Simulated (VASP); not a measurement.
# Gap of BiClO, level by level, part 2 of 5

Wanted: bands and gap of BiClO from one functional after another. LASPH is on for some levels and off for others; the table marks which. The start is a cell from a database of measured crystal structures.

VASP 6.6.1, plane waves and PAW; the level of theory is named at each step.

So far, least gap on mesh and path (eV): step 2 (bands, level LDA, k 4×4×2) 2.48.

### 3. Bands with PBEsol, k 4×4×2

This step: PBEsol; plane waves and PAW (Bi_d, Cl, O) (VASP 6.6.1).

PBEsol restores the gradient expansion of exchange and is tuned for the cells of solids.

Contents of INCAR:

```
SYSTEM = BiClO
PREC = Accurate
ENCUT = 520
EDIFF = 1E-06
NELM = 100
ISMEAR = 0
SIGMA = 0.02
LREAL = .FALSE.
ALGO = Normal
GGA = PS
NBANDS = 44
LORBIT = 11
LWAVE = .FALSE.
LCHARG = .FALSE.
KPAR = 4
NCORE = 2
```

Contents of POSCAR:

```
BiClO
1.0
    3.8855100000      0.0000000000      0.0000000000
    0.0000000000      3.8855100000      0.0000000000
    0.0000000000      0.0000000000      7.3489000000
Bi Cl O
2 2 2
Direct
    0.5000000000      0.0000000000      0.3290400000
    0.0000000000      0.5000000000      0.6709600000
    0.0000000000      0.5000000000      0.1472000000
    0.5000000000      0.0000000000      0.8528000000
    0.0000000000      0.0000000000      0.5000000000
    0.5000000000      0.5000000000      0.5000000000
```

Contents of KPOINTS:

```
Automatic mesh
0
Gamma
4 4 2
0 0 0
```

Contents of KPOINTS_OPT:

```
Line mode
16
Line-mode
Reciprocal
  0.00000000   0.00000000   0.00000000 GAMMA
  0.00000000   0.50000000   0.00000000 X

  0.00000000   0.50000000   0.00000000 X
  0.50000000   0.50000000   0.00000000 M

  0.50000000   0.50000000   0.00000000 M
  0.00000000   0.00000000   0.00000000 GAMMA

  0.00000000   0.00000000   0.00000000 GAMMA
  0.00000000   0.00000000   0.50000000 Z

  0.00000000   0.00000000   0.50000000 Z
  0.00000000   0.50000000   0.50000000 R

  0.00000000   0.50000000   0.50000000 R
  0.50000000   0.50000000   0.50000000 A

  0.50000000   0.50000000   0.50000000 A
  0.00000000   0.00000000   0.50000000 Z

  0.00000000   0.50000000   0.00000000 X
  0.00000000   0.50000000   0.50000000 R

  0.50000000   0.50000000   0.00000000 M
  0.50000000   0.50000000   0.50000000 A
```

Potentials, in the order of the species: Bi_d, Cl and O (PBE family, release 64).

Started as:

```sh
> mpirun -np 8 vasp_std
```

Numbers of over 12 decimals in the logs are rounded to 6 here.

Log:

```text
[banner, memory and clock lines left out]
running    8 mpi-ranks, on    1 nodes
 distrk:  each k-point on    2 cores,    4 groups
 distr:  one band on    2 cores,    1 groups

 POSCAR found type information on POSCAR BiClO
 POSCAR found :  3 types and       6 ions
 [... a notice as in an earlier step ...]

 LDA part: xc-table for (Slater+PW92), standard interpolation
 POSCAR, INCAR and KPOINTS ok, starting setup
 FFT: planning ... GRIDC
 FFT: planning ... GRID_SOFT
 FFT: planning ... GRID
 WAVECAR not read
 entering main loop
       N       E                     dE             d eps       ncg     rms          rms(c)
DAV:   1     0.662077179083E+03    0.66208E+03   -0.26862E+04  1056   0.147E+03
DAV:   2     0.651196595466E+02   -0.59696E+03   -0.56078E+03  1088   0.425E+02
DAV:   3    -0.298956582562E+02   -0.95015E+02   -0.91828E+02  1240   0.168E+02
[... 8 lines left out ...]
DAV:  12    -0.308594382768E+02    0.68264E-06   -0.11575E-04  1324   0.769E-02    0.793E-03
DAV:  13    -0.308594394206E+02   -0.11438E-05   -0.16007E-05  1184   0.174E-02    0.543E-03
DAV:  14    -0.308594392399E+02    0.18064E-06   -0.15848E-06   788   0.662E-03
   1 F= -.30859439E+02 E0= -.30859439E+02  d E =-.334640E-30
 Start KPOINTS_OPT (optional k-point list driver)
k-point batch [1-12\144]
       N       E                     dE             ncg
DAV:   1     0.372968157393E+04   -0.24312E+04     1056
DAV:   2    -0.325996188134E+04   -0.69896E+04     1056
DAV:   3    -0.440179504748E+04   -0.11418E+04     1212
[... 3 lines left out ...]
DAV:   7    -0.446449432011E+04   -0.32430E-02     1524
DAV:   8    -0.446449433705E+04   -0.16937E-04     1336
DAV:   9    -0.446449433730E+04   -0.25535E-06      820
[...]
k-point batch [133-144\144]
       N       E                     dE             ncg
DAV:   1     0.347092366167E+04   -0.21194E+05     1064
DAV:   2    -0.345381613142E+04   -0.69247E+04     1064
DAV:   3    -0.453991975110E+04   -0.10861E+04     1264
[... 3 lines left out ...]
DAV:   7    -0.459253667057E+04   -0.72586E-03     1584
DAV:   8    -0.459253667986E+04   -0.92872E-05     1352
DAV:   9    -0.459253668006E+04   -0.19622E-06      872
```

Wall time 44 s (8 MPI ranks of Intel Xeon 6975P-C (Granite Rapids), shared host); peak memory 1.6 GiB; 5.7 min of CPU time.

From OUTCAR (step 3):

```text
 Found     12 irreducible k-points:

   NELECT =      56.0000    total number of electrons

 E-fermi :   4.7685
[... 3 lines left out ...]
    ...
     24       3.2242      2.00000
     25       3.6215      2.00000
     26       3.6215      2.00000
     27       3.6933      2.00000
     28       3.9089      2.00000
     29       7.7113      0.00000
     30       8.4187      0.00000
     31       9.9817      0.00000
     32       9.9817      0.00000
     33      11.8475      0.00000
    ...

 k-point     2 :       0.2500    0.0000    0.0000
  band No.  band energies     occupation
    ...
     24       3.3794      2.00000
     25       3.6340      2.00000
     26       4.1420      2.00000
     27       4.3093      2.00000
     28       4.3910      2.00000
     29       8.9641      0.00000
     30       9.3247      0.00000
     31       9.4733      0.00000
     32       9.6836      0.00000
     33      10.3385      0.00000
    ...

  Total       -0.1457461     -0.1457461      0.0555904      0.0000000      0.0000000      0.0000000
  in kB       -2.1046955     -2.1046955      0.8027723      0.0000000      0.0000000      0.0000000
  external PRESSURE =      -1.1355396 kB  Pullay stress =       0.0000000 kB

 POSITION                                       TOTAL-FORCE (eV/Angst)
 -----------------------------------------------------------------------------------
      1.94276      0.00000      2.41808        -0.000000      0.000000     -0.150784
      0.00000      1.94276      4.93082         0.000000      0.000000      0.150784
      0.00000      1.94276      1.08176         0.000000      0.000000      0.071203
      1.94276      0.00000      6.26714         0.000000     -0.000000     -0.071203
      0.00000      0.00000      3.67445         0.000000      0.000000     -0.000000
      1.94276      1.94276      3.67445         0.000000     -0.000000     -0.000000
 -----------------------------------------------------------------------------------
    total drift:                                0.000000      0.000000      0.000000

  FREE ENERGIE OF THE ION-ELECTRON SYSTEM (eV)
  ---------------------------------------------------
  free  energy   TOTEN  =       -30.8594392399 eV

  energy  without entropy=      -30.8594392399  energy(sigma->0) =      -30.85943924

 total charge
# of ion       s       p       d       tot
------------------------------------------
    1        1.642   0.843  10.017  12.502
    2        1.642   0.843  10.017  12.502
    3        1.593   3.488   0.000   5.081
    4        1.593   3.488   0.000   5.081
    5        1.572   3.401   0.000   4.973
    6        1.572   3.401   0.000   4.973
--------------------------------------------------
tot          9.614  15.465  20.033  45.113

[... 9 parts as in an earlier step ...]

[... 5 further parts left out ...]
```

The PAW data sets were made with PBE, which is usual practice but a small mismatch for other functionals.

Numbers from this step:

```yaml
free_energy_toten: -30.86 eV
fermi_energy: 4.769 eV
pressure: -0.1136 GPa
least_gap_on_mesh_and_path: 2.517 eV
least_direct_gap_on_mesh_and_path: 2.904 eV
least_direct_gap_at_k: 0, 0, 0.4667
```

Electronic bands along the path, in eV, zero at the valence-band top; v1 is the highest filled band, c1 the lowest empty one:

```tsv
point	v4	v3	v2	v1	c1	c2	c3	c4
Γ	-1.07	-1.07	-1.00	-0.79	3.01	3.72	5.29	5.29
X	-0.93	-0.93	-0.09	-0.09	4.54	4.54	5.18	5.18
M	-0.73	-0.73	-0.67	-0.67	4.04	4.04	5.79	5.79
Γ	-1.07	-1.07	-1.00	-0.79	3.01	3.72	5.29	5.29
Z	-0.80	-0.80	-0.40	-0.39	2.52	2.89	5.30	5.30
R	-0.72	-0.72	-0.09	-0.09	4.34	4.34	5.27	5.27
A	-1.43	-1.43	-0.67	-0.67	4.45	4.45	6.02	6.02
Z	-0.80	-0.80	-0.40	-0.39	2.52	2.89	5.30	5.30
jump to X	-0.93	-0.93	-0.09	-0.09	4.54	4.54	5.18	5.18
R	-0.72	-0.72	-0.09	-0.09	4.34	4.34	5.27	5.27
jump to M	-0.73	-0.73	-0.67	-0.67	4.04	4.04	5.79	5.79
A	-1.43	-1.43	-0.67	-0.67	4.45	4.45	6.02	6.02
```

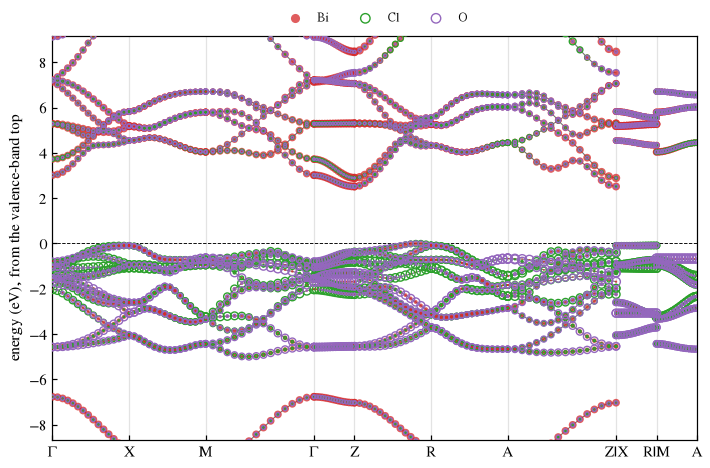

Electronic bands along the path; dots are coloured as in the legend, and their area grows with the weight.

Force by atom:

```tsv
atom	x (eV/Å)	y (eV/Å)	z (eV/Å)	size
Bi1	0.000	0.000	-0.151	0.151
Bi2	0.000	0.000	0.151	0.151
Cl3	0.000	0.000	0.071	0.071
Cl4	0.000	0.000	-0.071	0.071
O5	0.000	0.000	0.000	0.000
O6	0.000	0.000	0.000	0.000
```

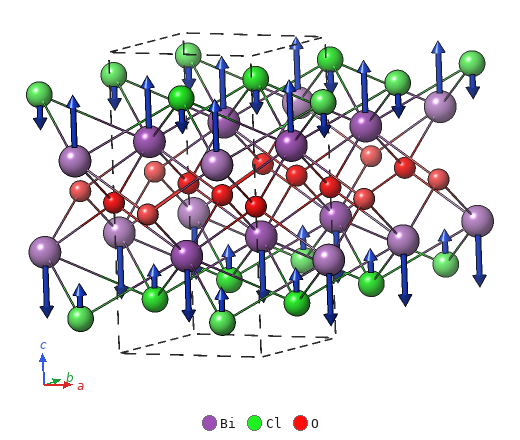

Force as arrows, the longest 0.151 eV/Å. 1×2×1 cells are drawn. Some periodic images of atoms are drawn too.

The gap is 2.52 eV, indirect. Against LDA that is +0.04 eV; the cost is about the same.

### 4. Bands with r2SCAN, k 4×4×2

This step: r2SCAN; plane waves and PAW (Bi_d, Cl, O) (VASP 6.6.1).

r2SCAN adds the kinetic-energy density, costs more than a GGA and is run with LASPH.

Changes to INCAR since step 3:

```diff
@@ -9,3 +9,4 @@
 ALGO = Normal
-GGA = PS
+METAGGA = R2SCAN
+LASPH = .TRUE.
 NBANDS = 44
```

POSCAR is that of step 3.

KPOINTS is that of step 3.

KPOINTS_OPT is that of step 3.

Started as:

```sh
> mpirun -np 8 vasp_std
```

Log:

```text
[banner, memory and clock lines left out]
running    8 mpi-ranks, on    1 nodes
[...]
[... a notice as in an earlier step ...]

 LDA part: xc-table for (None), standard interpolation
 POSCAR, INCAR and KPOINTS ok, starting setup
[...]
entering main loop
       N       E                     dE             d eps       ncg     rms          rms(c)
DAV:   1     0.547428209905E+03    0.54743E+03   -0.27445E+04  1056   0.150E+03
DAV:   2    -0.657055424461E+02   -0.61313E+03   -0.57594E+03  1080   0.434E+02
DAV:   3    -0.163370052021E+03   -0.97665E+02   -0.94314E+02  1232   0.173E+02
DAV:   4    -0.168333991797E+03   -0.49639E+01   -0.49324E+01  1260   0.402E+01
[...]
DAV:  13    -0.149482237332E+03   -0.19939E-04   -0.64481E-05  1368   0.686E-02    0.161E-02
DAV:  14    -0.149482237873E+03   -0.54126E-06   -0.11217E-05  1312   0.196E-02    0.529E-03
DAV:  15    -0.149482237684E+03    0.18902E-06   -0.11997E-06   864   0.701E-03
   1 F= -.14948224E+03 E0= -.14948224E+03  d E =-.199828E-45
 Start KPOINTS_OPT (optional k-point list driver)
k-point batch [1-12\144]
       N       E                     dE             ncg
DAV:   1     0.368411188748E+04   -0.24767E+04     1056
DAV:   2    -0.361800039848E+04   -0.73021E+04     1064
DAV:   3    -0.479742458411E+04   -0.11794E+04     1212
[... 3 lines left out ...]
DAV:   7    -0.486020151722E+04   -0.20997E-02     1516
DAV:   8    -0.486020153380E+04   -0.16587E-04     1392
DAV:   9    -0.486020153406E+04   -0.25378E-06      824
[...]
k-point batch [133-144\144]
       N       E                     dE             ncg
DAV:   1     0.341679262644E+04   -0.21248E+05     1064
DAV:   2    -0.379917287920E+04   -0.72160E+04     1056
DAV:   3    -0.493212839539E+04   -0.11330E+04     1252
[... 3 lines left out ...]
DAV:   7    -0.498639128526E+04   -0.79846E-03     1584
DAV:   8    -0.498639129783E+04   -0.12571E-04     1420
DAV:   9    -0.498639129806E+04   -0.22983E-06      864
```

Elapsed: 2.1 min, on 8 MPI ranks; peak memory 1.7 GiB.

From OUTCAR (step 4):

```text
  Total        1.1334366      1.1334366      1.0931433      0.0000000     -0.0000000      0.0000000
  in kB       16.3677667     16.3677667     15.7858978      0.0000000     -0.0000000      0.0000000
  external PRESSURE =      16.1738104 kB  Pullay stress =       0.0000000 kB

 POSITION                                       TOTAL-FORCE (eV/Angst)
 -----------------------------------------------------------------------------------
      1.94276      0.00000      2.41808        -0.000000     -0.000000     -0.071039
      0.00000      1.94276      4.93082         0.000000      0.000000      0.071039
      0.00000      1.94276      1.08176        -0.000000     -0.000000      0.032433
      1.94276      0.00000      6.26714         0.000000      0.000000     -0.032433
      0.00000      0.00000      3.67445        -0.000000     -0.000000      0.000000
      1.94276      1.94276      3.67445        -0.000000      0.000000      0.000000
 -----------------------------------------------------------------------------------
    total drift:                                0.000000      0.000000      0.000000

  FREE ENERGIE OF THE ION-ELECTRON SYSTEM (eV)
  ---------------------------------------------------
  free  energy   TOTEN  =      -149.4822376841 eV

  energy  without entropy=     -149.4822376841  energy(sigma->0) =     -149.48223768

[... 2 parts as in an earlier step ...]

[... 1 further part left out ...]
[key lines of the parts left out:]
E-fermi :   4.6344
```

The electronic bands at the labelled points (eV, zero at the valence-band top; v1 is the highest filled band, c1 the lowest empty one):

```tsv
point	v4	v3	v2	v1	c1	c2	c3	c4
Γ	-1.15	-1.15	-1.02	-0.76	3.56	4.22	5.84	5.84
X	-1.01	-1.01	-0.09	-0.09	5.11	5.11	5.73	5.73
M	-0.80	-0.80	-0.74	-0.74	4.59	4.59	6.40	6.40
Γ	-1.15	-1.15	-1.02	-0.76	3.56	4.22	5.84	5.84
Z	-0.89	-0.89	-0.45	-0.42	3.03	3.49	5.87	5.87
R	-0.79	-0.79	-0.10	-0.10	4.92	4.92	5.81	5.81
A	-1.50	-1.50	-0.74	-0.74	4.97	4.97	6.61	6.61
Z	-0.89	-0.89	-0.45	-0.42	3.03	3.49	5.87	5.87
jump to X	-1.01	-1.01	-0.09	-0.09	5.11	5.11	5.73	5.73
R	-0.79	-0.79	-0.10	-0.10	4.92	4.92	5.81	5.81
jump to M	-0.80	-0.80	-0.74	-0.74	4.59	4.59	6.40	6.40
A	-1.50	-1.50	-0.74	-0.74	4.97	4.97	6.61	6.61
```

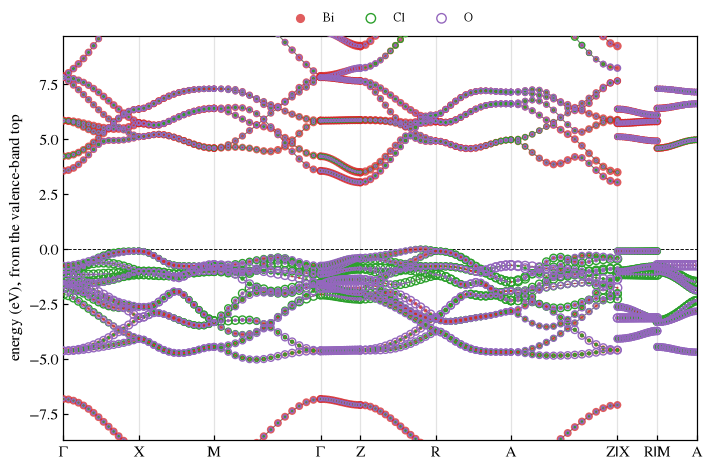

Electronic bands along the path; dots are coloured as in the legend, and their area grows with the weight.

The gap is 3.03 eV, indirect. Against LDA that is +0.56 eV; this run took 2.9 times the core time.

### 5. Bands with TB-mBJ, k 4×4×2

This step: TB-mBJ; plane waves and PAW (Bi_d, Cl, O) (VASP 6.6.1).

TB-mBJ is a local potential fitted to gaps: it costs far less than a hybrid but gives no energy.

Changes to INCAR since step 4:

```diff
@@ -4,3 +4,3 @@
 EDIFF = 1E-06
-NELM = 100
+NELM = 150
 ISMEAR = 0
@@ -9,3 +9,3 @@
 ALGO = Normal
-METAGGA = R2SCAN
+METAGGA = MBJ
 LASPH = .TRUE.
```

POSCAR is that of step 4.

KPOINTS is that of step 4.

KPOINTS_OPT is that of step 4.

Started as:

```sh
> mpirun -np 8 vasp_std
```

Log:

```text
[... set-up lines as in an earlier step ...]
 entering main loop
       N       E                     dE             d eps       ncg     rms          rms(c)
DAV:   1     0.316031506282E+04    0.31603E+04   -0.26774E+04  1056   0.146E+03
DAV:   2     0.256448687830E+04   -0.59583E+03   -0.55941E+03  1072   0.422E+02
DAV:   3     0.246875475419E+04   -0.95732E+02   -0.92545E+02  1224   0.168E+02
DAV:   4     0.246384309309E+04   -0.49117E+01   -0.48786E+01  1280   0.395E+01
[...]
DAV:   8     0.246533110682E+04    0.45819E+00   -0.35968E+00  1120   0.844E+00    0.166E+01
DAV:   9     0.246793892607E+04    0.26078E+01   -0.44752E+00  1220   0.103E+01    0.170E+01
DAV:  10     0.247618528013E+04    0.82464E+01   -0.96077E+00  1156   0.144E+01    0.285E+01
[... 130 further cycles ...]
DAV: 141     0.247161211075E+04   -0.18357E+02   -0.36771E+02  1368   0.568E+02    0.168E+02
DAV: 142     0.248827350992E+04    0.16661E+02   -0.23865E+02  1220   0.981E+01    0.919E+01
DAV: 143     0.250195939071E+04    0.13686E+02   -0.15403E+02  1576   0.139E+02    0.471E+01
DAV: 144     0.249810706663E+04   -0.38523E+01   -0.23444E+02  1220   0.956E+01    0.546E+01
[...]
DAV: 148     0.249535656100E+04   -0.92106E+01   -0.37499E+02  1128   0.137E+02    0.141E+02
DAV: 149     0.249997573935E+04    0.46192E+01   -0.14367E+02  1160   0.136E+02    0.121E+02
DAV: 150     0.249734981532E+04   -0.26259E+01   -0.39894E+02  1340   0.117E+02
 -----------------------------------------------------------------------------
|                                                                             |
|           W    W    AA    RRRRR   N    N  II  N    N   GGGG   !!!           |
|           W    W   A  A   R    R  NN   N  II  NN   N  G    G  !!!           |
|           W    W  A    A  R    R  N N  N  II  N N  N  G       !!!           |
|           W WW W  AAAAAA  RRRRR   N  N N  II  N  N N  G  GGG   !            |
|           WW  WW  A    A  R   R   N   NN  II  N   NN  G    G                |
|           W    W  A    A  R    R  N    N  II  N    N   GGGG   !!!           |
|                                                                             |
|     The electronic self-consistency was not achieved in the given           |
|     number of steps (NELM). The forces and other quantities evaluated       |
|     might not be reliable so examine the results carefully. If you find     |
|     spurious results, we suggest increasing NELM, if you were close to      |
|     convergence or switching to a different ALGO or adjusting the           |
|     density mixing parameters otherwise.                                    |
|                                                                             |
 -----------------------------------------------------------------------------

   1 F= 0.24973498E+04 E0= 0.24973498E+04  d E =-.450587E-34
 Start KPOINTS_OPT (optional k-point list driver)
k-point batch [1-12\144]
       N       E                     dE             ncg
DAV:   1     0.901437876246E+04    0.28535E+04     1544
DAV:   2     0.139761804628E+04   -0.76168E+04     1308
DAV:   3    -0.168676201956E+03   -0.15663E+04     1624
DAV:   4    -0.298371865740E+03   -0.12970E+03     1600
[...]
DAV:  13    -0.307540336664E+03   -0.58911E-05     1376
DAV:  14    -0.307540337843E+03   -0.11794E-05     1224
DAV:  15    -0.307540338206E+03   -0.36328E-06     1224
[...]
k-point batch [133-144\144]
       N       E                     dE             ncg
DAV:   1     0.879291062496E+04   -0.15872E+05     1556
DAV:   2     0.120840839172E+04   -0.75845E+04     1308
DAV:   3    -0.275780339889E+03   -0.14842E+04     1696
DAV:   4    -0.382303441185E+03   -0.10652E+03     1552
[...]
DAV:  12    -0.390160208930E+03   -0.19583E-04     1608
DAV:  13    -0.390160213691E+03   -0.47610E-05     1440
DAV:  14    -0.390160214562E+03   -0.87109E-06     1216
```

It took 2.9 min on 8 MPI ranks; peak memory 1.7 GiB.

From OUTCAR (step 5):

```text
 k-point     1 :       0.0000    0.0000    0.0000
  band No.  band energies     occupation
    ...
     24       9.3728      2.00000
     25       9.5135      2.00000
     26       9.5180      2.00000
     27       9.6398      2.00000
     28      10.1229      2.00000
     29      15.0218      0.00000
     30      15.0380      0.00000
     31      15.5610      0.00000
     32      16.4350      0.00000
     33      16.7445      0.00000
    ...

  Total     -377.2385484   -377.2385484   -306.5740316      0.0000000      0.0000000     -0.0000000
  in kB    -5447.6380873  -5447.6380873  -4427.1837491      0.0000000      0.0000000     -0.0000000
  external PRESSURE =   -5107.4866412 kB  Pullay stress =       0.0000000 kB

 POSITION                                       TOTAL-FORCE (eV/Angst)
 -----------------------------------------------------------------------------------
      1.94276      0.00000      2.41808        -0.000000      0.000000     24.612124
      0.00000      1.94276      4.93082        -0.000000     -0.000000    -24.612124
      0.00000      1.94276      1.08176         0.000000      0.000000     -0.875163
      1.94276      0.00000      6.26714        -0.000000      0.000000      0.875163
      0.00000      0.00000      3.67445        -0.000000      0.000000      0.000000
      1.94276      1.94276      3.67445        -0.000000      0.000000      0.000000
 -----------------------------------------------------------------------------------
    total drift:                                0.000000      0.000000      0.000000

  FREE ENERGIE OF THE ION-ELECTRON SYSTEM (eV)
  ---------------------------------------------------
  free  energy   TOTEN  =      2497.3498153195 eV

  energy  without entropy=     2497.3498153195  energy(sigma->0) =     2497.34981532

[... 9 parts as in an earlier step ...]

[... 10 further parts left out ...]
[key lines of the parts left out:]
E-fermi :  10.6575
```

The electronic loop ended without reaching EDIFF, so its numbers are not used.

### Mending the failed run

The band run in step 5 didn't reach self-consistency in the 150 steps that NELM allowed. Late in its longest cycle it stood at:

```text
DAV: 148     0.249535656100E+04   -0.92106E+01   -0.37499E+02  1128   0.137E+02    0.141E+02
DAV: 149     0.249997573935E+04    0.46192E+01   -0.14367E+02  1160   0.136E+02    0.121E+02
DAV: 150     0.249734981532E+04   -0.26259E+01   -0.39894E+02  1340   0.117E+02
```

VASP says so:

```text
|     The electronic self-consistency was not achieved in the given           |
|     number of steps (NELM). The forces and other quantities evaluated       |
|     might not be reliable so examine the results carefully. If you find     |
|     spurious results, we suggest increasing NELM, if you were close to      |
|     convergence or switching to a different ALGO or adjusting the           |
|     density mixing parameters otherwise.                                    |
```

The new tries, beside the failed run:

| run | outcome | wall time |
| --- | --- | --- |
| first run | not converged after 150 cycles | 2.9 min |
| the same settings | not converged after 150 cycles | 4.8 min |
| gentler mixing of the density and more electronic steps | stopped with an error | 7.9 min |
| the data sets Bi_d_GW + Cl_GW + O_GW at 520 eV and more electronic steps | converged after 32 cycles | 2.2 min |

The first run was on 8 MPI ranks of Intel Xeon 6975P-C (Granite Rapids), shared host. The new runs used another build of VASP 6.6.1, on 8 MPI ranks of AMD EPYC (Zen 4) in a virtual machine, shared host. The input that worked differs from the first in these lines:

```diff
-NELM = 150
+NELM = 300
-NBANDS = 44
```

Started by `mpirun -np 8 vasp_std`, it ends with:

```text
DAV:  30     0.247175480167E+04    0.27700E-04   -0.81862E-09   456   0.145E-03    0.865E-05
DAV:  31     0.247175479445E+04   -0.72238E-05   -0.53413E-09   456   0.123E-03    0.913E-05
DAV:  32     0.247175479447E+04    0.19655E-07   -0.37875E-09   456   0.985E-04
   1 F= 0.24717548E+04 E0= 0.24717548E+04  d E =-.865105-170
```

Among its results: gap 3.592 eV. The run that converged has the data sets Bi_d_GW, Cl_GW and O_GW in place of Bi_d, Cl and O. Gentler mixing on the first data sets didn't help. The new run's energies have another zero than those of runs on the first data sets.

(Part 2 of 5 ends here.)

[Lines on the potential files, build, host, timing and source positions are cut from VASP's logs without a mark.]

[Logs are printed without paths, hosts, clocks, repeated set-up lines and the standing remarks that a program may print on its own settings, such as how far it seeks lower states.]

[Hosts, paths, dates, database ids (printed as entryN), source tags and the programs' standing remarks are cut or masked in the printed files.]

[In band tables of VASP the shares of atoms and orbitals are scaled to a sum of 1 inside the atoms' spheres.]
